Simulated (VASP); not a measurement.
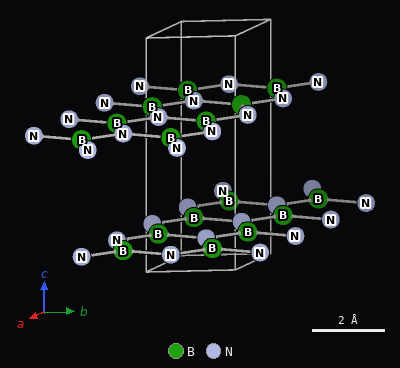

A crystal of BN (set up in P6_3/mmc), before the relaxation. Style: ball-and-stick. Shown: the cell of the calculation, repeated 4 × 2 × 1 with one cell outlined, slightly off an axis.

The run lets cell and atoms move.

Level of theory: Kohn-Sham DFT of a periodic cell, LDA, VASP PAW LDA potentials, recommended in VASP.

Input file:
```
SYSTEM = BN
PREC = Accurate
ENCUT = 350
EDIFF = 1E-7
ISMEAR = 0
SIGMA = 0.02
LREAL = .FALSE.
LASPH = .TRUE.
NELM = 80
ALGO = Normal
ISIF = 3
LWAVE = .FALSE.
LCHARG = .FALSE.
GGA = CA
IBRION = 2
NSW = 80
EDIFFG = -0.002
KPAR = 4
```

Command:
```bash
cat potpaw_LDA.64/B/POTCAR potpaw_LDA.64/N/POTCAR > POTCAR
mpirun -np 4 vasp_std > vasp.out
```

The structure:
```xyz
4
Lattice="2.4982 0.0000 0.0000 -1.2491 2.1635 0.0000 0.0000 0.0000 6.6357" Properties=species:S:1:pos:R:3 pbc="T T T"
B     0.0000    1.4424    1.6589
B     1.2491    0.7212    4.9768
N     0.0000    1.4424    4.9768
N     1.2491    0.7212    1.6589
```

**Predict the outcome.**

No atom moves by more than 0.005 Å relative to the cell. The drawn cell changes as follows: a = b 2.498 → 2.475 Å (−0.9 %), c 6.636 → 5.932 Å (−10.6 %); the volume changes by −12.2 %. Near-neighbour distances that change, for instance: B–N 1.442 → 1.429 Å. The space group stays P6_3/mmc (No. 194). After 7 geometry steps the energy has fallen by 0.180 eV per cell of the calculation. All forces vanish by symmetry, so only the cell relaxes. The pressure goes from −13.38 to −0.01 GPa. At step 1 the optimiser overshot: the energy rose above the start, and later steps came back. The volume changes by over a tenth within one run on a fixed set of plane waves, so the end point should be relaxed again from the new cell.

Step by step:

```
step  E − E(0), meV/atom  pressure, GPa  volume, Å³/atom
   0                0.00         -13.38            8.967
   1               25.32          23.88            8.029
   2              -16.20          -0.58            8.597
   3              -32.10          -0.81            8.364
   4              -43.58          -1.19            8.046
   5              -44.83          -1.34            7.904
   6              -43.90           3.85            7.775
   7              -44.96          -0.01            7.870
```

The end point in the same view:

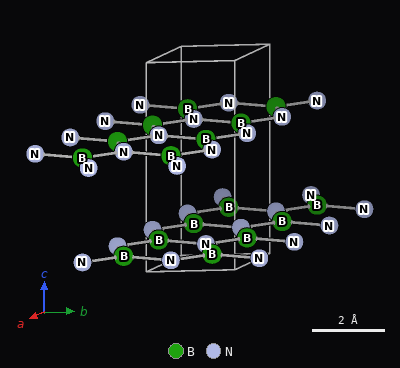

Limits of the set-up: layers or molecules are held without a dispersion correction, so any spacing between them is unreliable.

Run time: the LDA cell relaxation behind this (4 atoms in its input) needed 9.9 s (wall time) on 4 MPI ranks of Intel Xeon Platinum 8375C (Ice Lake). The host was shared, so the time is rough.

Refining the calculation:

There is a fault in the input of the VASP run above. ENCUT = 350 eV lies below the default cutoff (ENMAX) of the N potential. An incomplete basis shows most in the stress, where it acts as a false pressure (Pulay stress), and so also in a relaxed cell. The usual choice for stresses is about 1.3 times the largest ENMAX.

The run was repeated with this line in the INCAR, all else as before:

```
ENCUT = 520
```

|  | first run | second run |
| --- | --- | --- |
| relaxed volume per atom (Å³) | 7.87 | 8.68 |
| relaxed length of the first cell vector (Å) | 2.475 | 2.491 |
| relaxed length of the third cell vector (Å) | 5.932 | 6.461 |
| gap on the k mesh (eV) | 4.12 | 4.20 |

With the change the relaxed volume per atom grows by 0.81 Å³ (10 %) and the gap rises by 0.08 eV. As far as this setting goes, the second run's values are the better ones. The other settings and the input cell are as before, and weren't tested. The table's cell vectors are those of the input file, which needn't be the axes named or drawn above.

Both runs used VASP 6.6.1, the later one in a build with local bug fixes that don't change this comparison. The second took 49 s on one core of an Intel Xeon 6975P-C, on a shared host.
